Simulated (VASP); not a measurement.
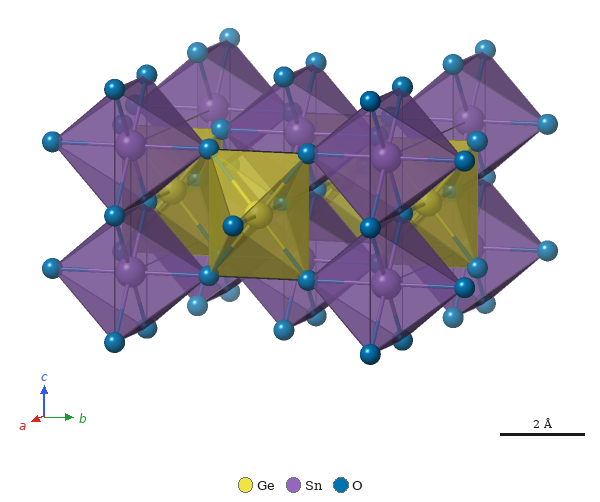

The input geometry (polyhedral view of the cell 2 times as large as that of the calculation, set on its symmetry axes, seen slightly off an axis; polyhedra are completed across the faces of the cell). An atom can appear more than once, as a periodic image.

**SnGeO$_{4}$: geometry relaxation (part 1 of 5)**

System: SnGeO$_{4}$ (6 atoms in the cell).
Method: Kohn-Sham DFT of a periodic cell, LDA, VASP PAW LDA potentials, recommended, no spin polarisation (VASP 6.6.1).

INCAR:
```
SYSTEM = SnGeO4
  ALGO = Fast
  EDIFF = 1E-7
  EDIFFG = -0.005
  ENCUT = 300
  GGA = CA
  IBRION = 2
  ISIF = 3
  ISMEAR = 0
  KPAR = 2
  LASPH = .True.
  LCHARG = .False.
  LREAL = .False.
  LWAVE = .False.
  NELM = 80
  NSW = 60
  PREC = Accurate
  SIGMA = 0.02
```

KPOINTS:
```
k-points
0
Gamma
  6 4 4
  0 0 0
```

POSCAR:
```
SnGeO4
1.0
    0.0000000000      0.0000000000      3.0730953300
    4.5651570100      0.0000000000      0.0000000000
    0.0000000000      4.5651570100      0.0000000000
Ge Sn O
1 1 4
Direct
    0.5000000000      0.5000000000      0.5000000000
    0.0000000000      0.0000000000      0.0000000000
    0.5000000000      0.1940277000      0.8059723000
    0.5000000000      0.8059723000      0.1940277000
    0.0000000000      0.3059723000      0.3059723000
    0.0000000000      0.6940277000      0.6940277000
```

Launched with:
```bash
cat potpaw_LDA.64/Ge_d/POTCAR potpaw_LDA.64/Sn_d/POTCAR potpaw_LDA.64/O/POTCAR > POTCAR
mpirun -np 2 vasp_std > vasp.out
```

OSZICAR:
```
N       E                     dE             d eps       ncg     rms          rms(c)
DAV:   1     0.449319915845E+03    0.44932E+03   -0.19619E+04  2219   0.257E+03
DAV:   2     0.190841887516E+02   -0.43024E+03   -0.41731E+03  1915   0.642E+02
DAV:   3    -0.449488172865E+02   -0.64033E+02   -0.63600E+02  2072   0.187E+02
DAV:   4    -0.475743576055E+02   -0.26255E+01   -0.26215E+01  2046   0.437E+01
DAV:   5    -0.476428012916E+02   -0.68444E-01   -0.68428E-01  2194   0.664E+00    0.140E+01
RMM:   6    -0.429985581528E+02    0.46442E+01   -0.12424E+01  2197   0.203E+01    0.638E+00
RMM:   7    -0.429223965045E+02    0.76162E-01   -0.26918E+00  2319   0.917E+00    0.342E+00
RMM:   8    -0.428471222163E+02    0.75274E-01   -0.51384E-01  2330   0.554E+00    0.361E-01
RMM:   9    -0.428662788289E+02   -0.19157E-01   -0.24263E-01  2383   0.262E+00    0.359E-01
RMM:  10    -0.428728494454E+02   -0.65706E-02   -0.74954E-02  2462   0.163E+00    0.204E-01
RMM:  11    -0.428748011040E+02   -0.19517E-02   -0.28108E-02  2337   0.115E+00    0.932E-02
RMM:  12    -0.428760965805E+02   -0.12955E-02   -0.18130E-02  2462   0.705E-01    0.128E-01
RMM:  13    -0.428768937374E+02   -0.79716E-03   -0.80895E-03  2566   0.420E-01    0.207E-01
RMM:  14    -0.428773046644E+02   -0.41093E-03   -0.41628E-03  2517   0.276E-01    0.204E-01
RMM:  15    -0.428772989351E+02    0.57294E-05   -0.15475E-03  2436   0.193E-01    0.174E-01
RMM:  16    -0.428772753700E+02    0.23565E-04   -0.83330E-04  2324   0.116E-01    0.146E-01
RMM:  17    -0.428772443081E+02    0.31062E-04   -0.29241E-04  2374   0.849E-02    0.121E-01
RMM:  18    -0.428771785430E+02    0.65765E-04   -0.22334E-04  2272   0.717E-02    0.761E-02
RMM:  19    -0.428771634222E+02    0.15121E-04   -0.71173E-05  2330   0.475E-02    0.539E-02
RMM:  20    -0.428771589643E+02    0.44579E-05   -0.44679E-05  2284   0.312E-02    0.375E-02
RMM:  21    -0.428771567162E+02    0.22481E-05   -0.17333E-05  2281   0.231E-02    0.229E-02
RMM:  22    -0.428771552814E+02    0.14348E-05   -0.22785E-05  2221   0.214E-02    0.592E-03
RMM:  23    -0.428771555295E+02   -0.24818E-06   -0.46588E-06  2123   0.126E-02    0.336E-03
RMM:  24    -0.428771557707E+02   -0.24118E-06   -0.25400E-06  1911   0.662E-03    0.284E-03
RMM:  25    -0.428771558474E+02   -0.76710E-07   -0.95029E-07  1704   0.483E-03
   1 F= -.42877156E+02 E0= -.42877156E+02  d E =-.428772E+02
       N       E                     dE             d eps       ncg     rms          rms(c)
DAV:   1    -0.118835557240E+03   -0.75958E+02   -0.18645E+03  2387   0.517E+02    0.713E+01
RMM:   2    -0.470540686415E+02    0.71781E+02   -0.15001E+02  2150   0.157E+02    0.309E+01
RMM:   3    -0.308183386598E+02    0.16236E+02   -0.67969E+01  2144   0.748E+01    0.871E+00
RMM:   4    -0.312245432300E+02   -0.40620E+00   -0.14504E+01  2360   0.348E+01    0.784E+00
RMM:   5    -0.306691431406E+02    0.55540E+00   -0.50597E+00  2227   0.188E+01    0.322E+00
RMM:   6    -0.304960713167E+02    0.17307E+00   -0.10877E+00  2451   0.909E+00    0.195E+00
RMM:   7    -0.305972582752E+02   -0.10119E+00   -0.85080E-01  2289   0.672E+00    0.215E+00
RMM:   8    -0.305240397115E+02    0.73219E-01   -0.46249E-01  2357   0.555E+00    0.472E-01
RMM:   9    -0.305263863433E+02   -0.23466E-02   -0.73666E-02  2566   0.223E+00    0.403E-01
RMM:  10    -0.305244044271E+02    0.19819E-02   -0.19677E-02  2503   0.978E-01    0.197E-01
RMM:  11    -0.305240694963E+02    0.33493E-03   -0.99039E-03  2433   0.720E-01    0.798E-02
RMM:  12    -0.305244176536E+02   -0.34816E-03   -0.40912E-03  2564   0.406E-01    0.297E-02
RMM:  13    -0.305245713249E+02   -0.15367E-03   -0.17357E-03  2717   0.234E-01    0.361E-02
RMM:  14    -0.305246302232E+02   -0.58898E-04   -0.82067E-04  2628   0.145E-01    0.293E-02
RMM:  15    -0.305246672308E+02   -0.37008E-04   -0.43297E-04  2461   0.954E-02    0.318E-02
RMM:  16    -0.305246694763E+02   -0.22456E-05   -0.24651E-04  2245   0.102E-01    0.101E-02
RMM:  17    -0.305246827875E+02   -0.13311E-04   -0.10502E-04  2263   0.510E-02    0.163E-02
RMM:  18    -0.305246873334E+02   -0.45460E-05   -0.58854E-05  2121   0.338E-02    0.169E-02
RMM:  19    -0.305246873737E+02   -0.40282E-07   -0.33644E-05  2148   0.351E-02    0.968E-03
RMM:  20    -0.305246881196E+02   -0.74583E-06   -0.21694E-05  2248   0.276E-02    0.585E-03
RMM:  21    -0.305246883009E+02   -0.18132E-06   -0.10097E-05  2143   0.168E-02    0.522E-03
RMM:  22    -0.305246880676E+02    0.23330E-06   -0.50941E-06  2059   0.137E-02    0.349E-03
RMM:  23    -0.305246882129E+02   -0.14530E-06   -0.38689E-06  1860   0.878E-03    0.166E-03
RMM:  24    -0.305246882521E+02   -0.39181E-07   -0.13891E-06  1565   0.611E-03    0.132E-03
RMM:  25    -0.305246883371E+02   -0.85076E-07   -0.10695E-06  1468   0.470E-03    0.131E-03
RMM:  26    -0.305246883578E+02   -0.20653E-07   -0.42851E-07  1248   0.368E-03
   2 F= -.30524688E+02 E0= -.30524688E+02  d E =0.123525E+02
       N       E                     dE             d eps       ncg     rms          rms(c)
DAV:   1    -0.722921963180E+02   -0.41768E+02   -0.14407E+03  2211   0.119E+03    0.372E+01
RMM:   2    -0.551048137387E+02    0.17187E+02   -0.14554E+02  2145   0.114E+02    0.220E+01
RMM:   3    -0.444066319964E+02    0.10698E+02   -0.65140E+01  2003   0.798E+01    0.551E+00
RMM:   4    -0.444094844843E+02   -0.28525E-02   -0.87519E+00  2276   0.271E+01    0.312E+00
RMM:   5    -0.443985107503E+02    0.10974E-01   -0.54538E+00  2203   0.196E+01    0.333E+00
RMM:   6    -0.441705966150E+02    0.22791E+00   -0.10036E+00  2436   0.101E+01    0.135E+00
RMM:   7    -0.442504484447E+02   -0.79852E-01   -0.11983E+00  2192   0.675E+00    0.143E+00
RMM:   8    -0.441931433554E+02    0.57305E-01   -0.14427E-01  2347   0.329E+00    0.722E-01
RMM:   9    -0.441954665788E+02   -0.23232E-02   -0.20151E-01  2310   0.273E+00    0.460E-01
RMM:  10    -0.441973123632E+02   -0.18458E-02   -0.27183E-02  2479   0.132E+00    0.502E-01
RMM:  11    -0.441922457868E+02    0.50666E-02   -0.94886E-03  2428   0.679E-01    0.300E-01
RMM:  12    -0.441915018257E+02    0.74396E-03   -0.45469E-03  2433   0.441E-01    0.198E-01
RMM:  13    -0.441910545663E+02    0.44726E-03   -0.45658E-03  2405   0.377E-01    0.641E-02
RMM:  14    -0.441911225739E+02   -0.68008E-04   -0.17361E-03  2462   0.262E-01    0.903E-03
RMM:  15    -0.441912119906E+02   -0.89417E-04   -0.92720E-04  2563   0.169E-01    0.227E-02
RMM:  16    -0.441912435304E+02   -0.31540E-04   -0.35291E-04  2649   0.105E-01    0.298E-02
RMM:  17    -0.441912600214E+02   -0.16491E-04   -0.19582E-04  2503   0.671E-02    0.348E-02
RMM:  18    -0.441912875236E+02   -0.27502E-04   -0.11881E-04  2276   0.571E-02    0.448E-02
RMM:  19    -0.441913439629E+02   -0.56439E-04   -0.14171E-04  2388   0.601E-02    0.648E-02
RMM:  20    -0.441912917822E+02    0.52181E-04   -0.38210E-05  2270   0.441E-02    0.517E-02
RMM:  21    -0.441912388074E+02    0.52975E-04   -0.22275E-04  2653   0.860E-02    0.167E-02
RMM:  22    -0.441912414270E+02   -0.26195E-05   -0.32491E-05  2427   0.350E-02    0.121E-02
RMM:  23    -0.441912422525E+02   -0.82552E-06   -0.13892E-05  2295   0.212E-02    0.825E-03
RMM:  24    -0.441912470842E+02   -0.48317E-05   -0.12484E-05  2403   0.247E-02    0.130E-02
RMM:  25    -0.441912453633E+02    0.17208E-05   -0.21914E-06  2046   0.979E-03    0.111E-02
RMM:  26    -0.441912434489E+02    0.19144E-05   -0.46330E-06  2150   0.107E-02    0.600E-03
RMM:  27    -0.441912433157E+02    0.13315E-06   -0.15889E-06  1926   0.628E-03    0.445E-03
RMM:  28    -0.441912433123E+02    0.34524E-08   -0.67513E-07  1597   0.396E-03
   3 F= -.44191243E+02 E0= -.44191243E+02  d E =-.131409E+01
       N       E                     dE             d eps       ncg     rms          rms(c)
DAV:   1    -0.442631672196E+02   -0.71924E-01   -0.14011E+00  2015   0.218E+01    0.148E+00
RMM:   2    -0.442287990391E+02    0.34368E-01   -0.11896E-01  2119   0.352E+00    0.758E-01
RMM:   3    -0.442173592214E+02    0.11440E-01   -0.70479E-02  2071   0.247E+00    0.188E-01
RMM:   4    -0.442170921930E+02    0.26703E-03   -0.11408E-02  2170   0.988E-01    0.148E-01
RMM:   5    -0.442167162790E+02    0.37591E-03   -0.29041E-03  2404   0.544E-01    0.680E-02
RMM:   6    -0.442167546015E+02   -0.38322E-04   -0.11836E-03  2437   0.265E-01    0.524E-02
RMM:   7    -0.442168050455E+02   -0.50444E-04   -0.51893E-04  2480   0.157E-01    0.324E-02
RMM:   8    -0.442167932777E+02    0.11768E-04   -0.16704E-04  2361   0.109E-01    0.186E-02
RMM:   9    -0.442167959135E+02   -0.26358E-05   -0.56240E-05  2637   0.505E-02    0.101E-02
RMM:  10    -0.442167968085E+02   -0.89503E-06   -0.23246E-05  2502   0.297E-02    0.383E-03
RMM:  11    -0.442167979940E+02   -0.11854E-05   -0.13568E-05  2380   0.202E-02    0.225E-03
RMM:  12    -0.442167984299E+02   -0.43598E-06   -0.56408E-06  2072   0.129E-02    0.133E-03
RMM:  13    -0.442167987328E+02   -0.30285E-06   -0.34519E-06  1863   0.898E-03    0.392E-04
RMM:  14    -0.442167989029E+02   -0.17010E-06   -0.17649E-06  1603   0.603E-03    0.367E-04
RMM:  15    -0.442167989997E+02   -0.96804E-07   -0.11247E-06  1561   0.482E-03    0.457E-04
RMM:  16    -0.442167990556E+02   -0.55874E-07   -0.66667E-07  1426   0.380E-03
   4 F= -.44216799E+02 E0= -.44216799E+02  d E =-.133964E+01
       N       E                     dE             d eps       ncg     rms          rms(c)
DAV:   1    -0.442320516824E+02   -0.15253E-01   -0.36847E-01  2020   0.112E+01    0.757E-01
RMM:   2    -0.442224060243E+02    0.96457E-02   -0.25379E-02  2060   0.156E+00    0.377E-01
RMM:   3    -0.442194279770E+02    0.29780E-02   -0.15283E-02  2044   0.119E+00    0.875E-02
RMM:   4    -0.442192938760E+02    0.13410E-03   -0.20766E-03  2124   0.391E-01    0.605E-02
RMM:   5    -0.442192277004E+02    0.66176E-04   -0.50439E-04  2384   0.232E-01    0.287E-02
RMM:   6    -0.442192382116E+02   -0.10511E-04   -0.19391E-04  2409   0.110E-01    0.225E-02
RMM:   7    -0.442192486910E+02   -0.10479E-04   -0.89318E-05  2403   0.701E-02    0.143E-02
RMM:   8    -0.442192430452E+02    0.56459E-05   -0.34183E-05  2337   0.580E-02    0.854E-03
RMM:   9    -0.442192445319E+02   -0.14868E-05   -0.16190E-05  2430   0.278E-02    0.554E-03
RMM:  10    -0.442192441457E+02    0.38618E-06   -0.44273E-06  2324   0.162E-02    0.273E-03
RMM:  11    -0.442192443611E+02   -0.21532E-06   -0.28267E-06  2014   0.977E-03    0.204E-03
RMM:  12    -0.442192443813E+02   -0.20258E-07   -0.85307E-07  1603   0.580E-03
   5 F= -.44219244E+02 E0= -.44219244E+02  d E =-.134209E+01
       N       E                     dE             d eps       ncg     rms          rms(c)
DAV:   1    -0.416924400951E+02    0.25268E+01   -0.59198E+02  2107   0.150E+02    0.855E+00
RMM:   2    -0.432279190384E+02   -0.15355E+01   -0.22831E+01  2172   0.367E+01    0.344E+00
RMM:   3    -0.432080517555E+02    0.19867E-01   -0.34139E+00  2296   0.158E+01    0.171E+00
RMM:   4    -0.431989478547E+02    0.91039E-02   -0.89434E-01  2231   0.715E+00    0.633E-01
RMM:   5    -0.432093272958E+02   -0.10379E-01   -0.15963E-01  2437   0.333E+00    0.449E-01
RMM:   6    -0.432131286766E+02   -0.38014E-02   -0.50508E-02  2472   0.157E+00    0.149E-01
RMM:   7    -0.432141910780E+02   -0.10624E-02   -0.16422E-02  2452   0.931E-01    0.112E-01
RMM:   8    -0.432146745322E+02   -0.48345E-03   -0.63881E-03  2538   0.495E-01    0.168E-02
RMM:   9    -0.432149035204E+02   -0.22899E-03   -0.25408E-03  2585   0.272E-01    0.166E-02
RMM:  10    -0.432150073314E+02   -0.10381E-03   -0.11365E-03  2631   0.162E-01    0.179E-02
RMM:  11    -0.432150555258E+02   -0.48194E-04   -0.52232E-04  2530   0.103E-01    0.632E-03
RMM:  12    -0.432150804603E+02   -0.24935E-04   -0.26221E-04  2389   0.683E-02    0.137E-02
RMM:  13    -0.432150927494E+02   -0.12289E-04   -0.13108E-04  2274   0.450E-02    0.161E-03
RMM:  14    -0.432150987639E+02   -0.60145E-05   -0.64184E-05  2137   0.311E-02    0.133E-03
RMM:  15    -0.432151019252E+02   -0.31613E-05   -0.33043E-05  1955   0.202E-02    0.148E-03
RMM:  16    -0.432151035349E+02   -0.16097E-05   -0.16624E-05  1879   0.140E-02    0.248E-03
RMM:  17    -0.432151044064E+02   -0.87147E-06   -0.91228E-06  1793   0.979E-03    0.103E-03
RMM:  18    -0.432151048467E+02   -0.44029E-06   -0.46747E-06  1671   0.701E-03    0.131E-03
RMM:  19    -0.432151050885E+02   -0.24182E-06   -0.26655E-06  1494   0.507E-03    0.114E-03
RMM:  20    -0.432151051995E+02   -0.11105E-06   -0.13102E-06  1283   0.389E-03    0.102E-03
RMM:  21    -0.432151052704E+02   -0.70873E-07   -0.84127E-07  1171   0.330E-03
   6 F= -.43215105E+02 E0= -.43215105E+02  d E =0.100414E+01
       N       E                     dE             d eps       ncg     rms          rms(c)
DAV:   1    -0.439667059764E+02   -0.75160E+00   -0.24348E+02  2071   0.104E+02    0.588E+00
RMM:   2    -0.446545709037E+02   -0.68786E+00   -0.93579E+00  2086   0.235E+01    0.216E+00
RMM:   3    -0.446125389603E+02    0.42032E-01   -0.99356E-01  2278   0.854E+00    0.112E+00
RMM:   4    -0.445977677941E+02    0.14771E-01   -0.32603E-01  2252   0.426E+00    0.385E-01
RMM:   5    -0.446005279992E+02   -0.27602E-02   -0.53150E-02  2479   0.192E+00    0.363E-01
RMM:   6    -0.446019404248E+02   -0.14124E-02   -0.22407E-02  2310   0.102E+00    0.147E-01
RMM:   7    -0.446014611512E+02    0.47927E-03   -0.72828E-03  2409   0.643E-01    0.967E-02
RMM:   8    -0.446017742899E+02   -0.31314E-03   -0.30661E-03  2508   0.343E-01    0.872E-02
RMM:   9    -0.446017659948E+02    0.82951E-05   -0.10565E-03  2407   0.218E-01    0.214E-02
RMM:  10    -0.446018232732E+02   -0.57278E-04   -0.55412E-04  2500   0.124E-01    0.190E-02
RMM:  11    -0.446018291950E+02   -0.59218E-05   -0.20113E-04  2509   0.761E-02    0.928E-03
RMM:  12    -0.446018388182E+02   -0.96232E-05   -0.13348E-04  2297   0.526E-02    0.631E-03
RMM:  13    -0.446018426970E+02   -0.38788E-05   -0.46363E-05  2303   0.340E-02    0.169E-03
RMM:  14    -0.446018455443E+02   -0.28473E-05   -0.29853E-05  2115   0.203E-02    0.207E-03
RMM:  15    -0.446018466391E+02   -0.10947E-05   -0.11962E-05  1933   0.141E-02    0.186E-03
RMM:  16    -0.446018471762E+02   -0.53715E-06   -0.71129E-06  1864   0.983E-03    0.797E-04
RMM:  17    -0.446018474487E+02   -0.27251E-06   -0.30629E-06  1716   0.697E-03    0.436E-04
RMM:  18    -0.446018476117E+02   -0.16301E-06   -0.18718E-06  1622   0.501E-03    0.369E-04
RMM:  19    -0.446018476834E+02   -0.71672E-07   -0.87495E-07  1333   0.381E-03
   7 F= -.44601848E+02 E0= -.44601848E+02  d E =-.382603E+00
       N       E                     dE             d eps       ncg     rms          rms(c)
DAV:   1    -0.457791644781E+02   -0.11773E+01   -0.36959E+01  2072   0.120E+02    0.756E+00
RMM:   2    -0.447822994866E+02    0.99686E+00   -0.23826E+00  1995   0.152E+01    0.368E+00
RMM:   3    -0.444921835680E+02    0.29012E+00   -0.13895E+00  1984   0.112E+01    0.845E-01
RMM:   4    -0.444747667138E+02    0.17417E-01   -0.16026E-01  2137   0.327E+00    0.416E-01
RMM:   5    -0.444718427714E+02    0.29239E-02   -0.33488E-02  2418   0.165E+00    0.242E-01
RMM:   6    -0.444722903931E+02   -0.44762E-03   -0.10798E-02  2481   0.881E-01    0.170E-01
RMM:   7    -0.444726044013E+02   -0.31401E-03   -0.46859E-03  2506   0.483E-01    0.350E-02
RMM:   8    -0.444726772107E+02   -0.72809E-04   -0.13922E-03  2526   0.277E-01    0.299E-02
RMM:   9    -0.444727306364E+02   -0.53426E-04   -0.64061E-04  2597   0.157E-01    0.198E-02
RMM:  10    -0.444727542407E+02   -0.23604E-04   -0.27492E-04  2628   0.918E-02    0.955E-03
RMM:  11    -0.444727665843E+02   -0.12344E-04   -0.13967E-04  2527   0.576E-02    0.279E-03
RMM:  12    -0.444727717782E+02   -0.51939E-05   -0.57914E-05  2339   0.388E-02    0.412E-03
RMM:  13    -0.444727749555E+02   -0.31773E-05   -0.34230E-05  1983   0.254E-02    0.173E-03
RMM:  14    -0.444727763564E+02   -0.14009E-05   -0.15134E-05  1892   0.175E-02    0.264E-03
RMM:  15    -0.444727771025E+02   -0.74618E-06   -0.83705E-06  1829   0.122E-02    0.287E-03
RMM:  16    -0.444727774929E+02   -0.39040E-06   -0.39079E-06  1740   0.858E-03    0.354E-03
RMM:  17    -0.444727776026E+02   -0.10968E-06   -0.21343E-06  1657   0.665E-03    0.289E-03
RMM:  18    -0.444727776614E+02   -0.58799E-07   -0.98235E-07  1444   0.448E-03
   8 F= -.44472778E+02 E0= -.44472778E+02  d E =0.129070E+00
       N       E                     dE             d eps       ncg     rms          rms(c)
DAV:   1    -0.452451478821E+02   -0.77237E+00   -0.15598E+01  2005   0.674E+01    0.524E+00
RMM:   2    -0.447784923677E+02    0.46666E+00   -0.10199E+00  1995   0.968E+00    0.246E+00
RMM:   3    -0.446533970695E+02    0.12510E+00   -0.55578E-01  2005   0.686E+00    0.586E-01
RMM:   4    -0.446454497051E+02    0.79474E-02   -0.64865E-02  2225   0.212E+00    0.269E-01
RMM:   5    -0.446452352428E+02    0.21446E-03   -0.15330E-02  2449   0.100E+00    0.193E-01
RMM:   6    -0.446455366102E+02   -0.30137E-03   -0.53630E-03  2443   0.621E-01    0.962E-02
RMM:   7    -0.446455566496E+02   -0.20039E-04   -0.18983E-03  2541   0.337E-01    0.227E-02
RMM:   8    -0.446455959372E+02   -0.39288E-04   -0.72706E-04  2411   0.182E-01    0.235E-02
RMM:   9    -0.446456135725E+02   -0.17635E-04   -0.23357E-04  2676   0.995E-02    0.141E-02
RMM:  10    -0.446456234704E+02   -0.98979E-05   -0.12489E-04  2562   0.564E-02    0.738E-03
RMM:  11    -0.446456274191E+02   -0.39487E-05   -0.49356E-05  2481   0.385E-02    0.199E-03
RMM:  12    -0.446456299746E+02   -0.25555E-05   -0.27727E-05  2133   0.243E-02    0.180E-03
RMM:  13    -0.446456309194E+02   -0.94480E-06   -0.11350E-05  1942   0.176E-02    0.677E-04
RMM:  14    -0.446456315330E+02   -0.61359E-06   -0.65903E-06  1804   0.113E-02    0.456E-04
RMM:  15    -0.446456317954E+02   -0.26239E-06   -0.30020E-06  1702   0.813E-03    0.783E-04
RMM:  16    -0.446456319204E+02   -0.12501E-06   -0.15510E-06  1611   0.584E-03    0.237E-04
```

The LDA cell relaxation behind this (6 atoms in its input) took 2.8 min (wall time) on 2 MPI ranks of Intel Xeon Platinum 8488C (Sapphire Rapids). The host was shared with other jobs, which can slow a run.

Follow-up:

There is a fault in the input of the VASP run above. ENCUT = 300 eV lies below the default cutoff (ENMAX) of the O potential. An incomplete basis shows most in the stress, where it acts as a false pressure (Pulay stress), and so also in a relaxed cell. The usual choice for stresses is about 1.3 times the largest ENMAX.

The run was repeated with this line in the INCAR, and nothing else changed:

```
ENCUT = 520
```

|  | first run | second run |
| --- | --- | --- |
| relaxed volume per atom (Å³) | 9.43 | 10.54 |
| relaxed length of the first cell vector (Å) | 2.963 | 3.041 |
| relaxed length of the second cell vector (Å) | 4.370 | 4.560 |
| relaxed length of the third cell vector (Å) | 4.370 | 4.560 |
| gap on the k mesh (eV) | 2.59 | 1.20 |

With the change the gap falls by 1.39 eV and the relaxed volume per atom grows by 1.11 Å³ (12 %). As far as this setting goes, the second run's values are the better ones. The other settings and the input cell are as before, and weren't tested.

Both runs used VASP 6.6.1, the later one in a build with local bug fixes that don't change this comparison. The second took 240 s on one core of an Intel Xeon 6975P-C, on a shared host.
